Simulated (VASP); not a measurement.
# Geometry relaxation, with input and output: C (part 3 of 3)

The same run, continued: C (Fd-3m, 2 atoms in the cell); Kohn-Sham DFT of a periodic cell, PBE, VASP PAW PBE potentials, recommended, no spin polarisation (VASP 6.6.1); cutoff 250 eV, 14×14×14 k-mesh, Gaussian smearing of 0.02 eV. The structure derives from an entry of the Crystallography Open Database.

Geometry of the input (Å; fractional positions):
```
0.0000  1.7834  1.7834
1.7834  0.0000  1.7834
1.7834  1.7834  0.0000
C  0.0000  0.0000  0.0000
C  0.2500  0.2500  0.2500
```

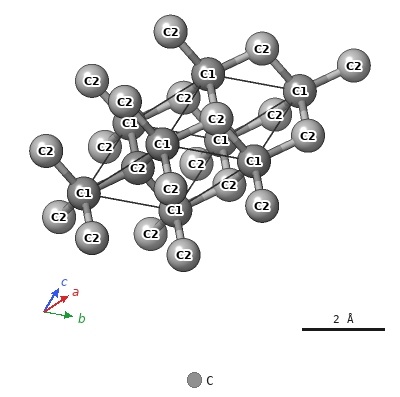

**Figure 1.** The geometry at step 5, counting from 0 (ball-and-stick view of the cell of the calculation, seen at an oblique angle; neighbours outside the cell are drawn fainter; atoms are numbered from 1 in the order of the input).

Trajectory as extended XYZ, continued
```
2
Lattice="0.0000 1.7354 1.7354 1.7354 -0.0000 1.7354 1.7354 1.7354 -0.0000" Properties=species:S:1:pos:R:3:forces:R:3 step=3 energy=-18.54843
C     1.7354    3.4708    1.7354    0.0000   0.0000   0.0000
C     0.8677    0.8677    0.8677    0.0000   0.0000   0.0000
2
Lattice="0.0000 1.7345 1.7345 1.7345 -0.0000 1.7345 1.7345 1.7345 -0.0000" Properties=species:S:1:pos:R:3:forces:R:3 step=4 energy=-18.54842
C     0.0000    0.0000    0.0000    0.0000   0.0000   0.0000
C     0.8672    0.8672    0.8672    0.0000   0.0000   0.0000
2
Lattice="0.0000 1.7362 1.7362 1.7362 0.0000 1.7362 1.7362 1.7362 -0.0000" Properties=species:S:1:pos:R:3:forces:R:3 step=5 energy=-18.54837
C     1.7362    1.7362    3.4723    0.0000   0.0000   0.0000
C     0.8681    0.8681    0.8681    0.0000   0.0000   0.0000
2
Lattice="0.0000 1.7351 1.7351 1.7351 0.0000 1.7351 1.7351 1.7351 -0.0000" Properties=species:S:1:pos:R:3:forces:R:3 step=6 energy=-18.54844
C     0.0000    0.0000    0.0000    0.0000   0.0000   0.0000
C     0.8675    0.8675    0.8675    0.0000   0.0000   0.0000
```

Summary

| quantity | value |
| --- | --- |
| outcome | converged |
| space group (tolerance 0.01 Å) | Fd-3m (227) |
| electrons treated | 8 |
| free energy | −18.5484 eV |
| Fermi energy | 11.121 eV |
| gap on the k-point mesh | 4.40 eV |
| pressure | 0.00 GPa |
| final volume | 10.45 Å³ |
| largest force (length of the vector) at the end | under 0.001 eV/Å |
| final cell | a = 2.454 Å, b = 2.454 Å, c = 2.454 Å, α = 60.00°, β = 60.00°, γ = 60.00° |
| hardware | 1 thread of Intel Xeon @ 2.50GHz (Skylake/Cascade Lake), 64 GiB of memory available, shared host |
| wall time | 11 s |
| peak memory | 0.1 GiB |

Notes

The volume changed by more than 5 % on the plane waves of the start, so the result carries a basis error; a second relaxation from the end is advised.

Refining the calculation:

There is a fault in the input of the VASP run above. ENCUT = 250 eV lies below the default cutoff (ENMAX) of the C potential. An incomplete basis shows most in the stress, where it acts as a false pressure (Pulay stress), and so also in a relaxed cell. The usual choice for stresses is about 1.3 times the largest ENMAX.

So the calculation was run again with this line in the INCAR, all else as before:

```
ENCUT = 520
```

|  | first run | second run |
| --- | --- | --- |
| relaxed volume per atom (Å³) | 5.22 | 5.70 |
| relaxed length of the first cell vector (Å) | 2.454 | 2.527 |
| gap on the k mesh (eV) | 4.40 | 4.12 |

With the change the relaxed volume per atom grows by 0.48 Å³ (9.2 %) and the gap falls by 0.28 eV. As far as this setting goes, the second run's values are the better ones. The other settings and the input cell are as before, and weren't tested.

Both runs used VASP 6.6.1, the later one in a build with local bug fixes that don't change this comparison. The second took 7 s on one core of an Intel Xeon 6975P-C, on a shared host.

Launch command:

```sh
cat potpaw_PBE.64/C/POTCAR > POTCAR
mpirun -np 1 vasp_std > vasp.out
```
